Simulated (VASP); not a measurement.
## Geometry relaxation, with input and output: Ni (part 1 of 3)

- system: Ni (Fm-3m, 1 atom in the cell)
- method: Kohn-Sham DFT of a periodic cell, PBE, VASP PAW PBE potentials, recommended, spin-polarised (VASP 6.6.1)

The structure derives from an entry of the Crystallography Open Database.

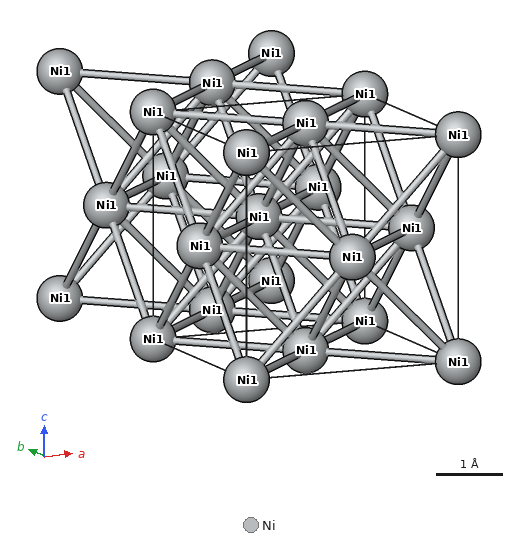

The starting structure (ball-and-stick view of the cell 4 times as large as that of the calculation, set on its symmetry axes, repeated 1 × 2 × 1, seen slightly off an axis; atoms are numbered from 1 in the order of the input). Near neighbours in the crystal (not all of them lie inside the picture): Ni has 12 Ni at 2.49 Å.

**Results in brief**

```json
{"quantity": "outcome", "value": "converged"}
{"quantity": "space group (tolerance 0.01 Å)", "value": "Fm-3m (225)"}
{"quantity": "electrons treated", "value": "10"}
{"quantity": "free energy", "value": "−5.6435 eV"}
{"quantity": "Fermi energy", "value": "11.704 eV"}
{"quantity": "gap on the k-point mesh", "value": "none (metallic)"}
{"quantity": "net moment of the cell", "value": "0.00 μB"}
{"quantity": "pressure", "value": "0.01 GPa"}
{"quantity": "final volume", "value": "9.17 Å³"}
{"quantity": "largest force (length of the vector) at the end", "value": "under 0.001 eV/Å"}
{"quantity": "final cell", "value": "a = 2.350 Å, b = 2.350 Å, c = 2.350 Å, α = 60.00°, β = 60.00°, γ = 60.00°"}
{"quantity": "hardware", "value": "1 thread of Intel Xeon (Granite Rapids), 64 GiB of memory available, shared host"}
{"quantity": "wall time", "value": "33 s"}
{"quantity": "peak memory", "value": "0.14 GiB"}
```

**Remarks**

The volume changed by more than 5 % on the plane waves of the start, so the result carries a basis error; a second relaxation from the end is advised.

**INCAR**
```
PREC = Accurate ; ENCUT = 200
EDIFF = 1E-7 ; ISMEAR = 0
SIGMA = 0.1 ; LREAL = F
LASPH = T ; NELM = 150
ALGO = Normal ; ISIF = 3
LWAVE = F ; LCHARG = F
ISPIN = 2 ; MAGMOM = 0.8
LORBIT = 11 ; LMAXMIX = 4
GGA = PE ; IBRION = 2
NSW = 80 ; EDIFFG = -0.002
```

**KPOINTS**
```
regular mesh
0
Gamma
  20 20 20
```

**POSCAR**
```
Ni
1.0
    0.0000000000      1.7619350000      1.7619350000
    1.7619350000      0.0000000000      1.7619350000
    1.7619350000      1.7619350000      0.0000000000
Ni
1
Direct
    0.0000000000      0.0000000000      0.0000000000
```

Launched with:
```bash
cat potpaw_PBE.64/Ni/POTCAR > POTCAR
mpirun -np 1 vasp_std > vasp.out
```

**OSZICAR**
```
N       E                     dE             d eps       ncg     rms          rms(c)
DAV:   1     0.574032433536E+01    0.57403E+01   -0.28824E+03 10000   0.598E+02
DAV:   2    -0.637565925501E+01   -0.12116E+02   -0.11618E+02  9385   0.940E+01
DAV:   3    -0.644803761769E+01   -0.72378E-01   -0.72330E-01 10522   0.803E+00
DAV:   4    -0.644817127178E+01   -0.13365E-03   -0.13365E-03  9947   0.328E-01
DAV:   5    -0.644817210326E+01   -0.83148E-06   -0.83238E-06 10042   0.216E-02    0.114E+01
DAV:   6    -0.534201589835E+01    0.11062E+01   -0.21579E+01  9543   0.528E+01    0.449E+00
DAV:   7    -0.500092381809E+01    0.34109E+00   -0.26909E+00  9554   0.172E+01    0.126E+00
DAV:   8    -0.499634488137E+01    0.45789E-02   -0.65849E-03  9838   0.665E-01    0.634E-01
DAV:   9    -0.499504738664E+01    0.12975E-02   -0.10632E-03 10838   0.217E-01    0.233E-01
DAV:  10    -0.499485248015E+01    0.19491E-03   -0.17729E-04 11554   0.951E-02    0.629E-02
DAV:  11    -0.499484182787E+01    0.10652E-04   -0.41870E-05 11001   0.645E-02    0.216E-02
DAV:  12    -0.499484289100E+01   -0.10631E-05   -0.25394E-07  9706   0.515E-03    0.857E-03
DAV:  13    -0.499484042921E+01    0.24618E-05   -0.35199E-07  6162   0.586E-03    0.321E-03
DAV:  14    -0.499484122144E+01   -0.79223E-06   -0.19817E-08  4676   0.161E-03    0.251E-04
DAV:  15    -0.499484117111E+01    0.50326E-07   -0.11652E-09  4647   0.357E-04
   1 F= -.49948412E+01 E0= -.49894529E+01  d E =-.499484E+01  mag=     0.6022
       N       E                     dE             d eps       ncg     rms          rms(c)
DAV:   1    -0.122185173732E+03   -0.11719E+03   -0.13407E+03 12947   0.444E+02    0.381E+02
DAV:   2     0.130327234537E+02    0.13522E+03   -0.11176E+02  9938   0.280E+02    0.951E+01
DAV:   3     0.501025734265E+02    0.37070E+02   -0.57349E+01 11556   0.170E+02    0.293E+01
DAV:   4     0.511907700730E+02    0.10882E+01   -0.39679E+00 14223   0.237E+01    0.132E+01
DAV:   5     0.507413331750E+02   -0.44944E+00   -0.55289E-01 14204   0.855E+00    0.608E+00
DAV:   6     0.505029074506E+02   -0.23843E+00   -0.12534E-01 13553   0.407E+00    0.241E+00
DAV:   7     0.504915197918E+02   -0.11388E-01   -0.29911E-03 13524   0.829E-01    0.115E+00
DAV:   8     0.504906375510E+02   -0.88224E-03   -0.40890E-04 14907   0.371E-01    0.232E-01
DAV:   9     0.504906809437E+02    0.43393E-04   -0.35425E-05 14203   0.121E-01    0.438E-02
DAV:  10     0.504906720744E+02   -0.88693E-05   -0.33678E-06 12419   0.281E-02    0.367E-02
DAV:  11     0.504906659092E+02   -0.61652E-05   -0.58763E-07 13522   0.137E-02    0.151E-02
DAV:  12     0.504906632009E+02   -0.27083E-05   -0.94337E-08 13403   0.517E-03    0.124E-03
DAV:  13     0.504906630237E+02   -0.17723E-06   -0.13203E-09  6896   0.697E-04    0.384E-04
DAV:  14     0.504906630310E+02    0.72905E-08   -0.24900E-10  5277   0.624E-04
   2 F= 0.50490663E+02 E0= 0.50490937E+02  d E =0.554855E+02  mag=     0.0000
       N       E                     dE             d eps       ncg     rms          rms(c)
DAV:   1    -0.119549444202E+03   -0.17004E+03   -0.31502E+03  9265   0.764E+02    0.141E+02
DAV:   2    -0.283661893834E+02    0.91183E+02   -0.15805E+02 13921   0.139E+02    0.123E+02
DAV:   3    -0.119111024289E+02    0.16455E+02   -0.11361E+02  9636   0.829E+01    0.331E+01
DAV:   4    -0.166211324103E+02   -0.47100E+01   -0.17292E+02  9518   0.180E+02    0.454E+01
DAV:   5    -0.564846337923E+01    0.10973E+02   -0.79914E+01  9642   0.665E+01    0.566E+00
DAV:   6    -0.547827739266E+01    0.17019E+00   -0.92041E-01  9537   0.109E+01    0.360E+00
DAV:   7    -0.545066054274E+01    0.27617E-01   -0.21307E-01  9795   0.521E+00    0.279E-01
DAV:   8    -0.545011728481E+01    0.54326E-03   -0.10882E-03  9375   0.437E-01    0.118E-01
DAV:   9    -0.545010635097E+01    0.10934E-04   -0.22943E-05 10442   0.563E-02    0.811E-02
DAV:  10    -0.545007001482E+01    0.36336E-04   -0.13378E-04  9887   0.129E-01    0.333E-02
DAV:  11    -0.545006590996E+01    0.41049E-05   -0.87695E-07  9400   0.116E-02    0.248E-02
DAV:  12    -0.545005905409E+01    0.68559E-05   -0.36243E-05  9731   0.682E-02    0.900E-03
DAV:  13    -0.545005851657E+01    0.53752E-06   -0.54517E-07  9367   0.872E-03    0.618E-03
DAV:  14    -0.545005852790E+01   -0.11331E-07   -0.40177E-07  5178   0.732E-03
   3 F= -.54500585E+01 E0= -.54417743E+01  d E =-.455217E+00  mag=    -0.0000
       N       E                     dE             d eps       ncg     rms          rms(c)
DAV:   1    -0.595349803131E+01   -0.50344E+00   -0.61685E+00  9538   0.325E+01    0.508E+00
DAV:   2    -0.566762255221E+01    0.28588E+00   -0.40653E+00  9530   0.244E+01    0.156E+00
DAV:   3    -0.560576013585E+01    0.61862E-01   -0.43338E-01  9570   0.806E+00    0.638E-01
DAV:   4    -0.559741660724E+01    0.83435E-02   -0.10955E-02 10606   0.706E-01    0.792E-02
DAV:   5    -0.559753428153E+01   -0.11767E-03   -0.29057E-04 10079   0.179E-01    0.521E-02
DAV:   6    -0.559753234607E+01    0.19355E-05   -0.58741E-06 10104   0.274E-02    0.220E-02
DAV:   7    -0.559753171225E+01    0.63382E-06   -0.25551E-07  9399   0.674E-03    0.173E-02
DAV:   8    -0.559752959144E+01    0.21208E-05   -0.20695E-06  8919   0.148E-02    0.296E-03
DAV:   9    -0.559752992389E+01   -0.33245E-06   -0.20289E-07  9235   0.549E-03    0.163E-03
DAV:  10    -0.559752979951E+01    0.12438E-06   -0.68670E-08  4624   0.345E-03    0.551E-04
DAV:  11    -0.559752976561E+01    0.33897E-07   -0.51651E-09  4613   0.946E-04
   4 F= -.55975298E+01 E0= -.55895942E+01  d E =-.602689E+00  mag=     0.0000
       N       E                     dE             d eps       ncg     rms          rms(c)
DAV:   1    -0.592344692757E+01   -0.32592E+00   -0.48969E+00  9561   0.301E+01    0.454E+00
DAV:   2    -0.569267293215E+01    0.23077E+00   -0.30193E+00  9531   0.219E+01    0.129E+00
DAV:   3    -0.564961436678E+01    0.43059E-01   -0.28671E-01  9609   0.690E+00    0.576E-01
DAV:   4    -0.564313728266E+01    0.64771E-02   -0.85002E-03 10548   0.655E-01    0.684E-02
DAV:   5    -0.564324209443E+01   -0.10481E-03   -0.19229E-04 10192   0.143E-01    0.472E-02
DAV:   6    -0.564323756881E+01    0.45256E-05   -0.42813E-06 10197   0.271E-02    0.454E-03
DAV:   7    -0.564323788003E+01   -0.31122E-06   -0.31926E-07  5783   0.487E-03    0.748E-03
DAV:   8    -0.564323756534E+01    0.31469E-06   -0.37203E-07  5022   0.765E-03    0.138E-03
DAV:   9    -0.564323747553E+01    0.89814E-07   -0.17277E-08  4618   0.167E-03
   5 F= -.56432375E+01 E0= -.56356601E+01  d E =-.648396E+00  mag=    -0.0000
       N       E                     dE             d eps       ncg     rms          rms(c)
DAV:   1    -0.564533480267E+01   -0.20972E-02   -0.32794E-02  9533   0.254E+00    0.364E-01
DAV:   2    -0.564377699011E+01    0.15578E-02   -0.20094E-02  9540   0.174E+00    0.104E-01
DAV:   3    -0.564350614763E+01    0.27084E-03   -0.18291E-03  9621   0.561E-01    0.499E-02
DAV:   4    -0.564348774912E+01    0.18399E-04   -0.61101E-05 10291   0.573E-02    0.638E-03
DAV:   5    -0.564348865107E+01   -0.90195E-06   -0.58606E-07  9392   0.753E-03    0.762E-03
DAV:   6    -0.564348884614E+01   -0.19507E-06   -0.41914E-08  4719   0.224E-03    0.932E-03
DAV:   7    -0.564348812170E+01    0.72445E-06   -0.60195E-07  6787   0.936E-03    0.122E-03
DAV:   8    -0.564348812692E+01   -0.52200E-08   -0.17385E-08  4612   0.177E-03
   6 F= -.56434881E+01 E0= -.56359414E+01  d E =-.648647E+00  mag=     0.0000
       N       E                     dE             d eps       ncg     rms          rms(c)
DAV:   1    -0.564351410925E+01   -0.25988E-04   -0.49994E-04  9524   0.314E-01    0.449E-02
DAV:   2    -0.564349479126E+01    0.19318E-04   -0.30665E-04  9538   0.215E-01    0.129E-02
DAV:   3    -0.564348897119E+01    0.58201E-05   -0.27916E-05  9601   0.694E-02    0.623E-03
DAV:   4    -0.564348508150E+01    0.38897E-05   -0.95152E-07  9726   0.723E-03    0.215E-03
DAV:   5    -0.564348506972E+01    0.11774E-07   -0.87444E-09  4662   0.965E-04
   7 F= -.56434851E+01 E0= -.56359346E+01  d E =0.305720E-05  mag=     0.0001
       N       E                     dE             d eps       ncg     rms          rms(c)
DAV:   1    -0.564350894847E+01   -0.23867E-04   -0.37885E-04  9509   0.273E-01    0.392E-02
DAV:   2    -0.564348786072E+01    0.21088E-04   -0.23248E-04  9538   0.187E-01    0.114E-02
DAV:   3    -0.564348588328E+01    0.19774E-05   -0.21232E-05  9588   0.605E-02    0.570E-03
DAV:   4    -0.564348820929E+01   -0.23260E-05   -0.76082E-07  9265   0.677E-03    0.507E-03
DAV:   5    -0.564348814956E+01    0.59732E-07   -0.93553E-08  4697   0.393E-03
   8 F= -.56434881E+01 E0= -.56359409E+01  d E =-.226437E-07  mag=    -0.0000
```

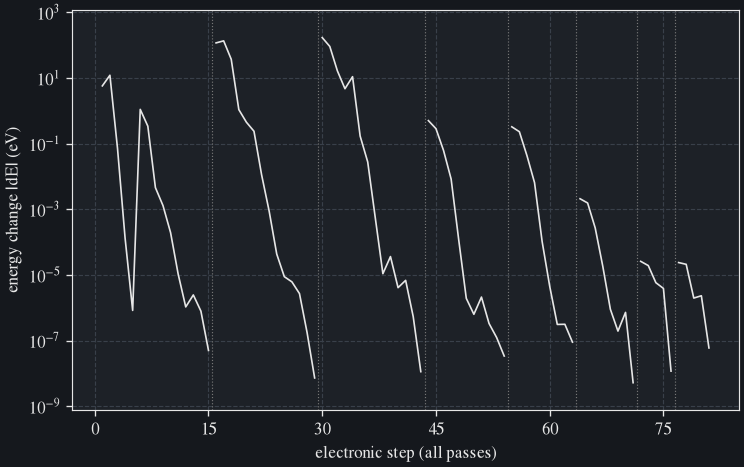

Convergence of the self-consistent field: energy change |dE| against the electronic step. Each stretch between dotted lines is the SCF of one geometry step of a relaxation. The 8 ionic steps take 5 to 15 electronic steps each. The density is held fixed in the first few steps, and dE rises again when its update begins.

**Parts of OUTCAR**
```
PREC = Accurate
   ENCUT = 200
   EDIFF = 1E-7
   ISMEAR = 0
   LREAL = F
   LASPH = T
   NELM = 150
   ISIF = 3
   ISPIN = 2
   LORBIT = 11
   GGA = PE
   IBRION = 2
   NSW = 80
   EDIFFG = -0.002

 ion  position               nearest neighbor table
   1  0.000  0.000  0.000-

  LATTYP: Found a face centered cubic cell.
 ALAT       =     3.5238700000

  Lattice vectors:

 A1 = (   0.0000000000,   1.7619350000,   1.7619350000)
 A2 = (   1.7619350000,   0.0000000000,   1.7619350000)
 A3 = (   1.7619350000,   1.7619350000,   0.0000000000)

Analysis of symmetry for initial positions (statically):
=====================================================================
 Subroutine PRICEL returns:
 Original cell was already a primitive cell.

 Routine SETGRP: Setting up the symmetry group for a
 face centered cubic supercell.

 Subroutine GETGRP returns: Found 48 space group operations
 (whereof 48 operations were pure point group operations)
 out of a pool of 48 trial point group operations.

The static configuration has the point symmetry O_h .

Analysis of symmetry for dynamics (positions and initial velocities):
=====================================================================
 Subroutine PRICEL returns:
 Original cell was already a primitive cell.

 Routine SETGRP: Setting up the symmetry group for a
 face centered cubic supercell.

 Subroutine GETGRP returns: Found 48 space group operations
 (whereof 48 operations were pure point group operations)
 out of a pool of 48 trial point group operations.

The dynamic configuration has the point symmetry O_h .

Analysis of structural, dynamic, and magnetic symmetry:
=====================================================================
 Subroutine PRICEL returns:
 Original cell was already a primitive cell.

 Routine SETGRP: Setting up the symmetry group for a
 face centered cubic supercell.

 Subroutine GETGRP returns: Found 48 space group operations
 (whereof 48 operations were pure point group operations)
 out of a pool of 48 trial point group operations.

The overall configuration has the point symmetry O_h .

 Subroutine INISYM returns: Found 48 space group operations
 (whereof 48 operations are pure point group operations),
 and found     1 'primitive' translations

----------------------------------------------------------------------------------------

                                     Primitive cell

  volume of cell :      10.9396

  direct lattice vectors                    reciprocal lattice vectors
     0.000000000  1.761935000  1.761935000    -0.283778914  0.283778914  0.283778914
     1.761935000  0.000000000  1.761935000     0.283778914 -0.283778914  0.283778914
     1.761935000  1.761935000  0.000000000     0.283778914  0.283778914 -0.283778914

  length of vectors
     2.491752373  2.491752373  2.491752373     0.491519496  0.491519496  0.491519496

  position of ions in fractional coordinates (direct lattice)
     0.000000000  0.000000000  0.000000000

  ion indices of the primitive-cell ions
   primitive index   ion index
                 1           1

----------------------------------------------------------------------------------------

 KPOINTS: regular mesh

Automatic generation of k-mesh.
 Grid dimensions read from file:
 generate k-points for:   20   20   20

 Generating k-lattice:

  Cartesian coordinates                     Fractional coordinates (reciprocal lattice)
    -0.014188946  0.014188946  0.014188946     0.050000000  0.000000000  0.000000000
     0.014188946 -0.014188946  0.014188946     0.000000000  0.050000000  0.000000000
     0.014188946  0.014188946 -0.014188946     0.000000000  0.000000000  0.050000000

  Length of vectors
     0.024575975  0.024575975  0.024575975

  Shift w.r.t. Gamma in fractional coordinates (k-lattice)
     0.000000000  0.000000000  0.000000000

 Subroutine IBZKPT returns following result:
 ===========================================

 Found    256 irreducible k-points:

 Following reciprocal coordinates:
            Coordinates               Weight
  0.000000  0.000000  0.000000      1.000000
  0.050000  0.000000  0.000000      8.000000
  0.100000  0.000000  0.000000      8.000000
  0.150000  0.000000  0.000000      8.000000
  0.200000  0.000000  0.000000      8.000000
  0.250000  0.000000  0.000000      8.000000
  0.300000  0.000000  0.000000      8.000000
  0.350000  0.000000  0.000000      8.000000
  0.400000  0.000000  0.000000      8.000000
  0.450000  0.000000  0.000000      8.000000
  0.500000  0.000000  0.000000      4.000000
  0.050000  0.050000  0.000000      6.000000
  0.100000  0.050000  0.000000     24.000000
  0.150000  0.050000  0.000000     24.000000
  0.200000  0.050000  0.000000     24.000000
  0.250000  0.050000  0.000000     24.000000
  0.300000  0.050000  0.000000     24.000000
  0.350000  0.050000  0.000000     24.000000
  0.400000  0.050000  0.000000     24.000000
  0.450000  0.050000  0.000000     24.000000
  0.500000  0.050000  0.000000     24.000000
 -0.450000  0.050000  0.000000     24.000000
 -0.400000  0.050000  0.000000     24.000000
 -0.350000  0.050000  0.000000     24.000000
 [... further k-points ...]
```

(Continued in part 2 of 3.)

Follow-up:

There is a fault in the input of the VASP run above. ENCUT = 200 eV lies below the default cutoff (ENMAX) of the Ni potential. An incomplete basis shows most in the stress, where it acts as a false pressure (Pulay stress), and so also in a relaxed cell. The usual choice for stresses is about 1.3 times the largest ENMAX.

The run was repeated with this line in the INCAR, all else as before:

```
ENCUT = 360
```

|  | first run | second run |
| --- | --- | --- |
| relaxed volume per atom (Å³) | 9.17 | 10.85 |
| relaxed length of the first cell vector (Å) | 2.350 | 2.485 |
| size of the cell's net moment (μB) | 0.00 | 0.63 |

With the change the relaxed volume per atom grows by 1.68 Å³ (18 %) and the net moment rises by 0.63 μB. The two runs also end with different moments, so these changes may include one of magnetic state.

Both runs used VASP 6.6.1, the later one in a build with local bug fixes that don't change this comparison. The second took 30 s on one core of an Intel Xeon 6975P-C, on a shared host.
